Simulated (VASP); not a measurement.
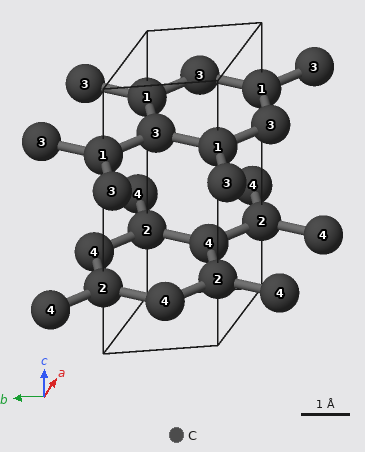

This is the input geometry for a relaxation of crystalline C (set up in P6_3/mmc). A ball-and-stick model of the cell of the calculation, seen from a free direction.

The run lets cell and atoms move.

Method: VASP 6.6.1, Kohn-Sham DFT of a periodic cell, PBE with D3(BJ), VASP PAW PBE potentials, recommended.

The input:
```
PREC = Accurate
ENCUT = 250
EDIFF = 1E-7
ISMEAR = 0
SIGMA = 0.02
LREAL = F
LASPH = T
NELM = 100
ALGO = Normal
ISIF = 3
LWAVE = F
LCHARG = F
GGA = PE
IVDW = 12
IBRION = 2
NSW = 80
EDIFFG = -0.002
```

Launched with:
```bash
cat potpaw_PBE.64/C/POTCAR > POTCAR
mpirun -np 1 vasp_std > vasp.out
```

The structure:
```xyz
4
Lattice="2.4560 0.0000 0.0000 -1.2280 2.1270 0.0000 0.0000 0.0000 6.6960" Properties=species:S:1:pos:R:3 pbc="T T T"
C     0.0000    0.0000    5.0220
C     0.0000    0.0000    1.6740
C     0.0000    1.4180    5.0220
C     1.2280    0.7090    1.6740
```

> Predict the outcome.

No atom moves by more than 0.005 Å relative to the cell. The volume changes by −19.3 %, with a = b 2.456 → 2.417 Å (−1.6 %), c 6.696 → 5.579 Å (−16.7 %). Some distances before and after: C1–C3 1.418 → 1.395 Å. The space group stays P6_3/mmc (No. 194). The energy falls by 0.923 eV per cell of the calculation in 12 geometry steps. All forces vanish by symmetry, so only the cell relaxes. Pressure: −34.10 GPa at the start and 0.00 GPa at the end. At step 1 the optimiser overshot: the energy rose above the start, and the next steps came back. The volume changes by over a tenth within one run on a fixed set of plane waves, so the end point should be relaxed again from the new cell. It ran on 1 thread of AMD EPYC 9R45 96-Core Processor (Zen 5) (shared host).

After the run, drawn alike:

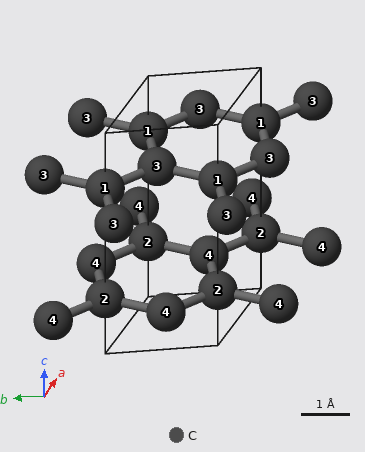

Run time: the PBE+D3(BJ) cell relaxation behind this (4 atoms in its input) took 48 s of wall time on one MPI rank of AMD EPYC 9R45 (Zen 5). The machine was shared, so the time is rough.

A closer look at the VASP input:

A setting needs another look in the VASP run above. ENCUT = 250 eV lies below the default cutoff (ENMAX) of the C potential. An incomplete basis shows most in the stress, where it acts as a false pressure (Pulay stress), and so also in a relaxed cell. The usual choice for stresses is about 1.3 times the largest ENMAX.

The run was repeated with this line in the INCAR, and nothing else changed:

```
ENCUT = 520
```

|  | first run | second run |
| --- | --- | --- |
| relaxed volume per atom (Å³) | 7.06 | 8.85 |
| relaxed length of the first cell vector (Å) | 2.417 | 2.466 |
| relaxed length of the third cell vector (Å) | 5.579 | 6.722 |

With the change the relaxed volume per atom grows by 1.79 Å³ (25 %). As far as this setting goes, the second run's values are the better ones. The other settings and the input cell are as before, and weren't tested. The table's cell vectors are those of the input file, which needn't be the axes named or drawn above.

Both runs used VASP 6.6.1, the later one in a build with local bug fixes that don't change this comparison. The second took 64 s on one core of an Intel Xeon 6975P-C, on a shared host.
